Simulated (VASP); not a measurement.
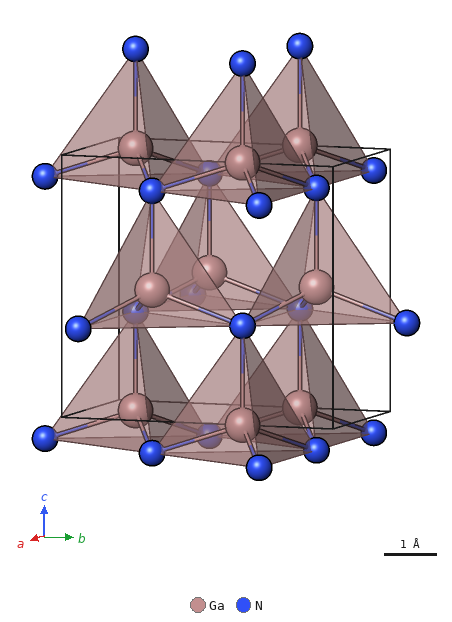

**Figure 1.** The starting structure (polyhedral view of the cell of the calculation, set on other vectors, seen slightly off an axis; polyhedra are completed across the faces of the cell). An atom can appear more than once, as a periodic image.

**GaN: geometry relaxation (part 1 of 5)**

- system: GaN (Cmc2₁, 8 atoms in the cell)
- method: Kohn-Sham DFT of a periodic cell, LDA, VASP PAW LDA potentials, recommended, no spin polarisation (VASP 6.6.1)

The structure was built on a prototype by a generator; it need not be a known phase.

OSZICAR
```
N       E                     dE             d eps       ncg     rms          rms(c)
DAV:   1     0.515441872788E+03    0.51544E+03   -0.20915E+04   720   0.172E+03
DAV:   2     0.172753411304E+02   -0.49817E+03   -0.48391E+03   784   0.439E+02
DAV:   3    -0.557523617245E+02   -0.73028E+02   -0.71569E+02   800   0.140E+02
DAV:   4    -0.594999053381E+02   -0.37475E+01   -0.37280E+01   917   0.324E+01
DAV:   5    -0.595640096813E+02   -0.64104E-01   -0.63967E-01   797   0.402E+00    0.139E+01
DAV:   6    -0.549709370230E+02    0.45931E+01   -0.12394E+01  1202   0.397E+01    0.708E+00
DAV:   7    -0.547620816491E+02    0.20886E+00   -0.20483E+00   778   0.726E+00    0.405E+00
DAV:   8    -0.546601427727E+02    0.10194E+00   -0.51041E-01   869   0.865E+00    0.722E-01
DAV:   9    -0.546381914616E+02    0.21951E-01   -0.98358E-02   988   0.454E+00    0.194E-01
DAV:  10    -0.546391194887E+02   -0.92803E-03   -0.10787E-02   818   0.580E-01    0.100E-01
DAV:  11    -0.546391892824E+02   -0.69794E-04   -0.36888E-04   988   0.171E-01    0.778E-02
DAV:  12    -0.546390363699E+02    0.15291E-03   -0.76705E-04  1056   0.301E-01    0.145E-02
DAV:  13    -0.546390504223E+02   -0.14052E-04   -0.14041E-04   740   0.526E-02    0.182E-02
DAV:  14    -0.546390484399E+02    0.19824E-05   -0.78065E-06  1032   0.184E-02    0.562E-03
DAV:  15    -0.546390471808E+02    0.12591E-05   -0.31215E-06   980   0.351E-02    0.307E-03
DAV:  16    -0.546390471494E+02    0.31408E-07   -0.11004E-06   919   0.993E-03    0.129E-03
DAV:  17    -0.546390471726E+02   -0.23258E-07   -0.26547E-07   577   0.376E-03
   1 F= -.54639047E+02 E0= -.54639047E+02  d E =-.546390E+02
       N       E                     dE             d eps       ncg     rms          rms(c)
DAV:   1    -0.121671037889E+03   -0.67032E+02   -0.17953E+03  1088   0.407E+02    0.759E+01
DAV:   2    -0.574714224556E+02    0.64200E+02   -0.31473E+02   785   0.350E+02    0.364E+01
DAV:   3    -0.396003743289E+02    0.17871E+02   -0.11037E+02   822   0.879E+01    0.162E+01
DAV:   4    -0.345684964126E+02    0.50319E+01   -0.97809E+00   988   0.588E+01    0.209E+00
DAV:   5    -0.348978169389E+02   -0.32932E+00   -0.38902E+00   720   0.154E+01    0.151E+00
DAV:   6    -0.348852414540E+02    0.12575E-01   -0.14640E-01  1074   0.268E+00    0.736E-01
DAV:   7    -0.348840920331E+02    0.11494E-02   -0.17873E-02   991   0.100E+00    0.203E-01
DAV:   8    -0.348841321236E+02   -0.40091E-04   -0.22641E-03   820   0.431E-01    0.851E-02
DAV:   9    -0.348839817803E+02    0.15034E-03   -0.76292E-04   739   0.271E-01    0.279E-02
DAV:  10    -0.348839852628E+02   -0.34825E-05   -0.11598E-04   887   0.665E-02    0.161E-02
DAV:  11    -0.348839818109E+02    0.34518E-05   -0.19181E-05   818   0.283E-02    0.536E-03
DAV:  12    -0.348839818891E+02   -0.78118E-07   -0.28055E-06   876   0.311E-02    0.173E-03
DAV:  13    -0.348839818572E+02    0.31841E-07   -0.58033E-07   708   0.549E-03
   2 F= -.34883982E+02 E0= -.34883982E+02  d E =0.197551E+02
       N       E                     dE             d eps       ncg     rms          rms(c)
DAV:   1    -0.120006359229E+03   -0.85122E+02   -0.18971E+03   824   0.792E+02    0.500E+01
DAV:   2    -0.855597412312E+02    0.34447E+02   -0.35512E+02   800   0.154E+02    0.281E+01
DAV:   3    -0.583695277187E+02    0.27190E+02   -0.42099E+01   968   0.638E+01    0.588E+00
DAV:   4    -0.576667130008E+02    0.70281E+00   -0.11551E+01   758   0.207E+01    0.301E+00
DAV:   5    -0.573698064164E+02    0.29691E+00   -0.12442E+00  1000   0.684E+00    0.152E+00
DAV:   6    -0.573582756961E+02    0.11531E-01   -0.22469E-01   912   0.648E+00    0.107E+00
DAV:   7    -0.573508775842E+02    0.73981E-02   -0.24953E-02   914   0.127E+00    0.421E-01
DAV:   8    -0.573472764037E+02    0.36012E-02   -0.22519E-02  1142   0.143E+00    0.195E-01
DAV:   9    -0.573475302951E+02   -0.25389E-03   -0.46023E-03   882   0.412E-01    0.165E-01
DAV:  10    -0.573474460652E+02    0.84230E-04   -0.67418E-04   762   0.225E-01    0.657E-02
DAV:  11    -0.573473918599E+02    0.54205E-04   -0.30432E-04  1034   0.930E-02    0.296E-02
DAV:  12    -0.573473946439E+02   -0.27839E-05   -0.35626E-05   794   0.566E-02    0.390E-03
DAV:  13    -0.573473945482E+02    0.95646E-07   -0.39703E-06   949   0.319E-02    0.312E-03
DAV:  14    -0.573473945541E+02   -0.58717E-08   -0.81210E-07   735   0.501E-03
   3 F= -.57347395E+02 E0= -.57347395E+02  d E =-.270835E+01
       N       E                     dE             d eps       ncg     rms          rms(c)
DAV:   1    -0.578542650089E+02   -0.50687E+00   -0.63346E+00   970   0.301E+01    0.360E+00
DAV:   2    -0.576475817555E+02    0.20668E+00   -0.98813E-01   948   0.141E+01    0.185E+00
DAV:   3    -0.575514291382E+02    0.96153E-01   -0.11914E-01  1021   0.444E+00    0.409E-01
DAV:   4    -0.575500543289E+02    0.13748E-02   -0.53639E-02   734   0.151E+00    0.136E-01
DAV:   5    -0.575497795288E+02    0.27480E-03   -0.25495E-03   956   0.364E-01    0.609E-02
DAV:   6    -0.575497410908E+02    0.38438E-04   -0.55812E-04   826   0.317E-01    0.346E-02
DAV:   7    -0.575497403267E+02    0.76416E-06   -0.77970E-05   850   0.799E-02    0.198E-02
DAV:   8    -0.575497388157E+02    0.15110E-05   -0.29350E-05  1213   0.486E-02    0.141E-02
DAV:   9    -0.575497378682E+02    0.94748E-06   -0.89574E-06   943   0.203E-02    0.427E-03
DAV:  10    -0.575497378375E+02    0.30708E-07   -0.87472E-07   748   0.799E-03
   4 F= -.57549738E+02 E0= -.57549738E+02  d E =-.291069E+01
       N       E                     dE             d eps       ncg     rms          rms(c)
DAV:   1    -0.576562367776E+02   -0.10650E+00   -0.16745E+00   970   0.158E+01    0.185E+00
DAV:   2    -0.576020618028E+02    0.54175E-01   -0.26236E-01   940   0.733E+00    0.951E-01
DAV:   3    -0.575764448178E+02    0.25617E-01   -0.31062E-02  1005   0.237E+00    0.206E-01
DAV:   4    -0.575761710738E+02    0.27374E-03   -0.15013E-02   730   0.803E-01    0.772E-02
DAV:   5    -0.575760988505E+02    0.72223E-04   -0.63091E-04   962   0.193E-01    0.371E-02
DAV:   6    -0.575760853490E+02    0.13502E-04   -0.16445E-04   829   0.180E-01    0.198E-02
DAV:   7    -0.575760847858E+02    0.56323E-06   -0.22907E-05   872   0.467E-02    0.982E-03
DAV:   8    -0.575760844703E+02    0.31551E-06   -0.75130E-06  1256   0.267E-02    0.689E-03
DAV:   9    -0.575760842615E+02    0.20870E-06   -0.26595E-06   855   0.105E-02    0.223E-03
DAV:  10    -0.575760842473E+02    0.14221E-07   -0.16549E-07   464   0.488E-03
   5 F= -.57576084E+02 E0= -.57576084E+02  d E =-.293704E+01
       N       E                     dE             d eps       ncg     rms          rms(c)
DAV:   1    -0.576636225310E+02   -0.87538E-01   -0.18105E+02   744   0.773E+01    0.565E+00
DAV:   2    -0.580534961791E+02   -0.38987E+00   -0.85300E+00   724   0.217E+01    0.253E+00
DAV:   3    -0.580114506775E+02    0.42046E-01   -0.66638E-01  1085   0.573E+00    0.148E+00
DAV:   4    -0.579822245875E+02    0.29226E-01   -0.58205E-02  1240   0.368E+00    0.192E-01
DAV:   5    -0.579856021572E+02   -0.33776E-02   -0.50211E-02   726   0.221E+00    0.156E-01
DAV:   6    -0.579857579052E+02   -0.15575E-03   -0.29385E-03   952   0.425E-01    0.871E-02
DAV:   7    -0.579857507483E+02    0.71569E-05   -0.26094E-04   810   0.914E-02    0.515E-02
DAV:   8    -0.579857438226E+02    0.69257E-05   -0.35304E-05  1130   0.687E-02    0.158E-02
DAV:   9    -0.579857383703E+02    0.54523E-05   -0.36674E-05   871   0.461E-02    0.410E-03
DAV:  10    -0.579857383693E+02    0.10168E-08   -0.26763E-06   852   0.194E-02    0.149E-03
DAV:  11    -0.579857383996E+02   -0.30308E-07   -0.50211E-07   754   0.471E-03
   6 F= -.57985738E+02 E0= -.57985738E+02  d E =-.409654E+00
       N       E                     dE             d eps       ncg     rms          rms(c)
DAV:   1    -0.579909519020E+02   -0.52135E-02   -0.68757E+00   725   0.164E+01    0.100E+00
DAV:   2    -0.580066329448E+02   -0.15681E-01   -0.36823E-01   718   0.592E+00    0.452E-01
DAV:   3    -0.580059381138E+02    0.69483E-03   -0.41868E-02   960   0.132E+00    0.195E-01
DAV:   4    -0.580051225313E+02    0.81558E-03   -0.22122E-03   944   0.714E-01    0.495E-02
DAV:   5    -0.580051106207E+02    0.11911E-04   -0.73706E-04   956   0.157E-01    0.165E-02
DAV:   6    -0.580051121949E+02   -0.15742E-05   -0.44758E-05   785   0.538E-02    0.151E-02
DAV:   7    -0.580051106967E+02    0.14982E-05   -0.32559E-06   941   0.157E-02    0.394E-03
DAV:   8    -0.580051105575E+02    0.13916E-06   -0.68553E-07   788   0.524E-03    0.147E-03
DAV:   9    -0.580051105437E+02    0.13841E-07   -0.11429E-07   435   0.292E-03
   7 F= -.58005111E+02 E0= -.58005111E+02  d E =-.429026E+00
       N       E                     dE             d eps       ncg     rms          rms(c)
DAV:   1    -0.583980708619E+02   -0.39296E+00   -0.88267E+00   954   0.342E+01    0.411E+00
DAV:   2    -0.581214818928E+02    0.27659E+00   -0.12748E+00   940   0.164E+01    0.207E+00
DAV:   3    -0.580059979307E+02    0.11548E+00   -0.16758E-01  1109   0.494E+00    0.502E-01
DAV:   4    -0.580019430176E+02    0.40549E-02   -0.60242E-02   729   0.160E+00    0.144E-01
DAV:   5    -0.580016270928E+02    0.31592E-03   -0.42693E-03   976   0.409E-01    0.710E-02
DAV:   6    -0.580016005360E+02    0.26557E-04   -0.51724E-04   873   0.256E-01    0.354E-02
DAV:   7    -0.580015894369E+02    0.11099E-04   -0.86464E-05   992   0.117E-01    0.100E-02
DAV:   8    -0.580015905540E+02   -0.11171E-05   -0.36162E-05   860   0.354E-02    0.105E-02
DAV:   9    -0.580015902957E+02    0.25831E-06   -0.39271E-06   776   0.136E-02    0.721E-03
DAV:  10    -0.580015899719E+02    0.32385E-06   -0.10906E-06   772   0.626E-03    0.240E-03
DAV:  11    -0.580015899316E+02    0.40231E-07   -0.32575E-07   633   0.342E-03
   8 F= -.58001590E+02 E0= -.58001590E+02  d E =0.352061E-02
       N       E                     dE             d eps       ncg     rms          rms(c)
DAV:   1    -0.581353412174E+02   -0.13375E+00   -0.24966E+00   954   0.189E+01    0.214E+00
DAV:   2    -0.580586829416E+02    0.76658E-01   -0.35407E-01   924   0.857E+00    0.109E+00
DAV:   3    -0.580259935772E+02    0.32689E-01   -0.49616E-02  1101   0.282E+00    0.249E-01
DAV:   4    -0.580251088970E+02    0.88468E-03   -0.18087E-02   712   0.870E-01    0.972E-02
DAV:   5    -0.580249902392E+02    0.11866E-03   -0.10927E-03  1008   0.214E-01    0.535E-02
DAV:   6    -0.580249774113E+02    0.12828E-04   -0.18921E-04   849   0.188E-01    0.233E-02
DAV:   7    -0.580249729648E+02    0.44465E-05   -0.32308E-05  1032   0.826E-02    0.562E-03
DAV:   8    -0.580249733357E+02   -0.37087E-06   -0.13381E-05   881   0.270E-02    0.607E-03
DAV:   9    -0.580249733210E+02    0.14625E-07   -0.19838E-06   781   0.102E-02    0.471E-03
DAV:  10    -0.580249731605E+02    0.16052E-06   -0.48987E-07   613   0.414E-03    0.147E-03
DAV:  11    -0.580249731379E+02    0.22626E-07   -0.88972E-08   429   0.320E-03
   9 F= -.58024973E+02 E0= -.58024973E+02  d E =-.198626E-01
       N       E                     dE             d eps       ncg     rms          rms(c)
DAV:   1    -0.580250073597E+02   -0.34199E-04   -0.82671E-04   954   0.337E-01    0.392E-02
DAV:   2    -0.580249816312E+02    0.25728E-04   -0.11713E-04   946   0.157E-01    0.198E-02
DAV:   3    -0.580249708554E+02    0.10776E-04   -0.16179E-05  1085   0.503E-02    0.461E-03
DAV:   4    -0.580249705379E+02    0.31746E-06   -0.59985E-06   726   0.158E-02    0.166E-03
DAV:   5    -0.580249704966E+02    0.41347E-07   -0.31710E-07   687   0.403E-03
  10 F= -.58024970E+02 E0= -.58024970E+02  d E =-.198600E-01
       N       E                     dE             d eps       ncg     rms          rms(c)
DAV:   1    -0.580267762911E+02   -0.18058E-02   -0.42073E-01   700   0.359E+00    0.115E-01
DAV:   2    -0.580277755692E+02   -0.99928E-03   -0.10879E-02   898   0.680E-01    0.470E-02
DAV:   3    -0.580277679594E+02    0.76098E-05   -0.36663E-04   889   0.105E-01    0.220E-02
DAV:   4    -0.580277628475E+02    0.51119E-05   -0.48343E-05   962   0.397E-02    0.444E-03
DAV:   5    -0.580277631488E+02   -0.30129E-06   -0.74575E-06   806   0.191E-02    0.366E-03
DAV:   6    -0.580277630674E+02    0.81338E-07   -0.34406E-07   669   0.552E-03
  11 F= -.58027763E+02 E0= -.58027763E+02  d E =-.279257E-02
       N       E                     dE             d eps       ncg     rms          rms(c)
DAV:   1    -0.580253174754E+02    0.24457E-02   -0.37837E+00   700   0.108E+01    0.351E-01
DAV:   2    -0.580346130793E+02   -0.92956E-02   -0.10112E-01   882   0.207E+00    0.140E-01
DAV:   3    -0.580345510921E+02    0.61987E-04   -0.32879E-03   897   0.320E-01    0.710E-02
DAV:   4    -0.580344941376E+02    0.56954E-04   -0.46938E-04   912   0.130E-01    0.135E-02
DAV:   5    -0.580344985390E+02   -0.44014E-05   -0.97751E-05   790   0.788E-02    0.117E-02
DAV:   6    -0.580344978596E+02    0.67941E-06   -0.56651E-06   944   0.206E-02    0.506E-03
DAV:   7    -0.580344976399E+02    0.21973E-06   -0.11663E-06   774   0.771E-03    0.196E-03
DAV:   8    -0.580344976374E+02    0.24756E-08   -0.30803E-07   614   0.497E-03
  12 F= -.58034498E+02 E0= -.58034498E+02  d E =-.952714E-02
       N       E                     dE             d eps       ncg     rms          rms(c)
DAV:   1    -0.580014595345E+02    0.33038E-01   -0.15119E+01   700   0.216E+01    0.715E-01
DAV:   2    -0.580411704903E+02   -0.39711E-01   -0.43042E-01   884   0.421E+00    0.286E-01
DAV:   3    -0.580408011820E+02    0.36931E-03   -0.12858E-02   962   0.820E-01    0.161E-01
DAV:   4    -0.580405368878E+02    0.26429E-03   -0.25327E-03   903   0.319E-01    0.321E-02
DAV:   5    -0.580405584347E+02   -0.21547E-04   -0.51917E-04   777   0.205E-01    0.240E-02
DAV:   6    -0.580405573135E+02    0.11212E-05   -0.36186E-05   944   0.543E-02    0.113E-02
DAV:   7    -0.580405556895E+02    0.16240E-05   -0.82235E-06   883   0.316E-02    0.452E-03
DAV:   8    -0.580405557308E+02   -0.41304E-07   -0.23404E-06   826   0.122E-02    0.876E-04
DAV:   9    -0.580405557197E+02    0.11029E-07   -0.23059E-07   508   0.429E-03
  13 F= -.58040556E+02 E0= -.58040556E+02  d E =-.155852E-01
       N       E                     dE             d eps       ncg     rms          rms(c)
DAV:   1    -0.580415137550E+02   -0.95802E-03   -0.45357E-01   726   0.381E+00    0.120E-01
DAV:   2    -0.580427375671E+02   -0.12238E-02   -0.13389E-02   848   0.800E-01    0.514E-02
DAV:   3    -0.580427305538E+02    0.70133E-05   -0.49133E-04   972   0.124E-01    0.246E-02
DAV:   4    -0.580427201130E+02    0.10441E-04   -0.48668E-05  1146   0.646E-02    0.485E-03
DAV:   5    -0.580427212784E+02   -0.11654E-05   -0.16687E-05   754   0.347E-02    0.409E-03
DAV:   6    -0.580427211847E+02    0.93662E-07   -0.64375E-07   808   0.692E-03
  14 F= -.58042721E+02 E0= -.58042721E+02  d E =-.216546E-02
       N       E                     dE             d eps       ncg     rms          rms(c)
DAV:   1    -0.580420223533E+02    0.69893E-03   -0.60670E-01   723   0.441E+00    0.139E-01
DAV:   2    -0.580436598283E+02   -0.16375E-02   -0.17928E-02   831   0.926E-01    0.593E-02
DAV:   3    -0.580436529934E+02    0.68349E-05   -0.68231E-04   956   0.147E-01    0.286E-02
DAV:   4    -0.580436388941E+02    0.14099E-04   -0.66301E-05  1133   0.792E-02    0.566E-03
DAV:   5    -0.580436405748E+02   -0.16807E-05   -0.23753E-05   757   0.418E-02    0.482E-03
DAV:   6    -0.580436404489E+02    0.12590E-06   -0.98386E-07   861   0.806E-03    0.249E-03
DAV:   7    -0.580436404043E+02    0.44651E-07   -0.20040E-07   519   0.279E-03
  15 F= -.58043640E+02 E0= -.58043640E+02  d E =-.308468E-02
       N       E                     dE             d eps       ncg     rms          rms(c)
DAV:   1    -0.580444295337E+02   -0.78908E-03   -0.45880E-02   815   0.177E+00    0.174E-01
DAV:   2    -0.580441330590E+02    0.29647E-03   -0.44688E-03   818   0.820E-01    0.851E-02
DAV:   3    -0.580439565026E+02    0.17656E-03   -0.63481E-04  1080   0.188E-01    0.236E-02
DAV:   4    -0.580439459715E+02    0.10531E-04   -0.83875E-05   828   0.619E-02    0.772E-03
DAV:   5    -0.580439450848E+02    0.88665E-06   -0.14965E-05   898   0.231E-02    0.378E-03
DAV:   6    -0.580439449763E+02    0.10852E-06   -0.95317E-07   796   0.718E-03    0.223E-03
DAV:   7    -0.580439449354E+02    0.40929E-07   -0.19761E-07   450   0.359E-03
  16 F= -.58043945E+02 E0= -.58043945E+02  d E =-.304531E-03
       N       E                     dE             d eps       ncg     rms          rms(c)
DAV:   1    -0.580440169798E+02   -0.72003E-04   -0.48328E-03   815   0.571E-01    0.568E-02
DAV:   2    -0.580439850202E+02    0.31960E-04   -0.46889E-04   818   0.266E-01    0.276E-02
DAV:   3    -0.580439663273E+02    0.18693E-04   -0.66869E-05  1088   0.611E-02    0.767E-03
DAV:   4    -0.580439652348E+02    0.10925E-05   -0.89686E-06   825   0.201E-02    0.251E-03
DAV:   5    -0.580439651369E+02    0.97953E-07   -0.15285E-06   896   0.736E-03    0.124E-03
DAV:   6    -0.580439651236E+02    0.13310E-07   -0.83110E-08   413   0.230E-03
  17 F= -.58043965E+02 E0= -.58043965E+02  d E =-.324719E-03
       N       E                     dE             d eps       ncg     rms          rms(c)
DAV:   1    -0.580440056882E+02   -0.40551E-04   -0.47159E-03   872   0.423E-01    0.252E-02
DAV:   2    -0.580440127205E+02   -0.70323E-05   -0.21364E-04   774   0.141E-01    0.116E-02
DAV:   3    -0.580440110162E+02    0.17043E-05   -0.23783E-05   953   0.310E-02    0.451E-03
DAV:   4    -0.580440105892E+02    0.42696E-06   -0.15735E-06   976   0.163E-02    0.130E-03
DAV:   5    -0.580440106265E+02   -0.37260E-07   -0.73973E-07   726   0.555E-03
  18 F= -.58044011E+02 E0= -.58044011E+02  d E =-.455029E-04
       N       E                     dE             d eps       ncg     rms          rms(c)
DAV:   1    -0.580440250340E+02   -0.14445E-04   -0.30935E-03   872   0.342E-01    0.204E-02
DAV:   2    -0.580440296963E+02   -0.46623E-05   -0.14002E-04   796   0.114E-01    0.940E-03
DAV:   3    -0.580440285962E+02    0.11001E-05   -0.15478E-05   967   0.251E-02    0.368E-03
DAV:   4    -0.580440283049E+02    0.29125E-06   -0.97819E-07   882   0.133E-02    0.105E-03
DAV:   5    -0.580440283315E+02   -0.26557E-07   -0.51023E-07   651   0.456E-03
  19 F= -.58044028E+02 E0= -.58044028E+02  d E =-.632079E-04
       N       E                     dE             d eps       ncg     rms          rms(c)
DAV:   1    -0.580440299544E+02   -0.16494E-05   -0.75310E-04   872   0.169E-01    0.101E-02
DAV:   2    -0.580440310886E+02   -0.11342E-05   -0.34131E-05   804   0.563E-02    0.465E-03
DAV:   3    -0.580440308168E+02    0.27179E-06   -0.37403E-06   949   0.124E-02    0.183E-03
DAV:   4    -0.580440307431E+02    0.73722E-07   -0.22232E-07   547   0.671E-03
  20 F= -.58044031E+02 E0= -.58044031E+02  d E =-.656195E-04
       N       E                     dE             d eps       ncg     rms          rms(c)
DAV:   1    -0.580440306456E+02    0.17115E-06   -0.14476E-05   869   0.230E-02    0.133E-03
DAV:   2    -0.580440306707E+02   -0.25086E-07   -0.67766E-07   663   0.832E-03
  21 F= -.58044031E+02 E0= -.58044031E+02  d E =-.655471E-04
```

Time and hardware: the LDA cell relaxation behind this (8 atoms in its input) took 84 s on 2 MPI ranks of Intel Xeon Platinum 8259CL (Skylake/Cascade Lake). Command: `mpirun -np 2 vasp_std > vasp.out`. The host was shared with other jobs, which can slow a run.

Checking the settings:

There is a fault in the input of the VASP run above. ENCUT = 220 eV lies below the default cutoff (ENMAX) of the N potential. An incomplete basis shows most in the stress, where it acts as a false pressure (Pulay stress), and so also in a relaxed cell. The usual choice for stresses is about 1.3 times the largest ENMAX.

So the calculation was run again with this line in the INCAR, all else as before:

```
ENCUT = 520
```

|  | first run | second run |
| --- | --- | --- |
| relaxed volume per atom (Å³) | 9.83 | 11.03 |
| relaxed length of the third cell vector (Å) | 4.875 | 5.469 |
| gap on the k mesh (eV) | 1.89 | 2.16 |

With the change the relaxed volume per atom grows by 1.20 Å³ (12 %) and the gap rises by 0.27 eV. As far as this setting goes, the second run's values are the better ones. The other settings and the input cell are as before, and weren't tested. Both runs hold part of the cell fixed (LATTICE_CONSTRAINTS).

Both runs used VASP 6.6.1, the later one in a build with local bug fixes that don't change this comparison. The second took 171 s on one core of an Intel Xeon Platinum 8375C, on a shared host.
